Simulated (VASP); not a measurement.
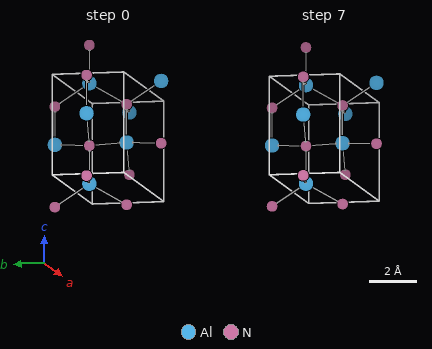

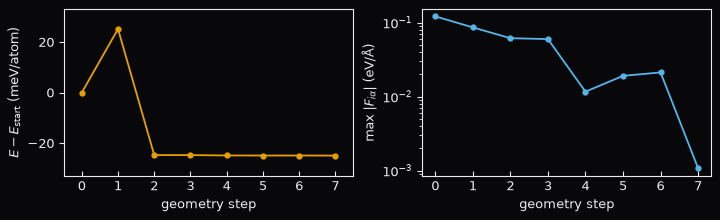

First and last geometry of a relaxation of crystalline AlN (set up in P6_3mc), with the history of the run. The picture is a ball-and-stick view of the cell of the calculation, seen from a free direction.

The run lets cell and atoms move.

Theory: VASP 6.6.1, Kohn-Sham DFT of a periodic cell, LDA, VASP PAW LDA potentials, recommended.

Input
```
SYSTEM = AlN
  PREC = Accurate
  ENCUT = 350
  EDIFF = 1E-7
  ISMEAR = 0
  SIGMA = 0.02
  LREAL = .False.
  LASPH = .True.
  NELM = 100
  ALGO = Normal
  ISIF = 3
  LWAVE = .False.
  LCHARG = .False.
  IBRION = 2
  NSW = 80
  EDIFFG = -0.002
  KPAR = 4
```

Command:
```bash
cat potpaw_LDA.64/Al/POTCAR potpaw_LDA.64/N/POTCAR > POTCAR
mpirun -np 4 vasp_std > vasp.out
```

Did the run converge, and what did it change?

It converged. The largest moves relative to the cell, 0.007 Å, are those of Al and N atoms. Largest moves by element: N 0.007 Å, Al 0.007 Å. The drawn cell changes as follows: a = b 3.113 → 3.058 Å (−1.8 %), c 4.981 → 4.884 Å (−1.9 %); the volume changes by −5.4 %. Some distances before and after: Al–N 1.894 → 1.856 Å. The space group stays P6_3mc (No. 186). The energy falls by 24.9 meV per atom in 7 geometry steps. The largest force component goes from 0.12 to 0.0011 eV/Å. The pressure goes from −13.52 to −0.01 GPa. At step 1 the optimiser overshot: the energy rose above the start, and later steps came back.

| step | E − E(0), meV/atom | largest force component, eV/Å | pressure, GPa | volume, Å³/atom |
| --- | --- | --- | --- | --- |
| 0 | 0.00 | 0.1218 | -13.52 | 10.451 |
| 1 | 25.16 | 0.0863 | 23.18 | 9.172 |
| 2 | -24.69 | 0.0617 | -0.25 | 9.904 |
| 3 | -24.70 | 0.0600 | 0.03 | 9.893 |
| 4 | -24.84 | 0.0117 | 0.00 | 9.893 |
| 5 | -24.87 | 0.0191 | -0.02 | 9.892 |
| 6 | -24.87 | 0.0212 | 0.00 | 9.891 |
| 7 | -24.89 | 0.0011 | -0.01 | 9.892 |

Run time: the LDA cell relaxation behind this (4 atoms in its input) needed 14 s on 4 MPI ranks of Intel Xeon Platinum 8375C (Ice Lake). The host was shared with other jobs, which can slow a run.

Refining the calculation:

There is a fault in the input of the VASP run above. ENCUT = 350 eV lies below the default cutoff (ENMAX) of the N potential. An incomplete basis shows most in the stress, where it acts as a false pressure (Pulay stress), and so also in a relaxed cell. The usual choice for stresses is about 1.3 times the largest ENMAX.

The run was repeated with this line in the INCAR, and nothing else changed:

```
ENCUT = 520
```

|  | first run | second run |
| --- | --- | --- |
| relaxed volume per atom (Å³) | 9.89 | 10.24 |
| relaxed length of the first cell vector (Å) | 3.058 | 3.092 |
| relaxed length of the third cell vector (Å) | 4.884 | 4.948 |
| gap on the k mesh (eV) | 4.68 | 4.40 |

With the change the relaxed volume per atom grows by 0.35 Å³ (3.5 %) and the gap falls by 0.28 eV. As far as this setting goes, the second run's values are the better ones. The other settings and the input cell are as before, and weren't tested. The table's cell vectors are those of the input file, which needn't be the axes named or drawn above.

Both runs used VASP 6.6.1, the later one in a build with local bug fixes that don't change this comparison. The second took 19 s on one core of an Intel Xeon 6975P-C, on a shared host.
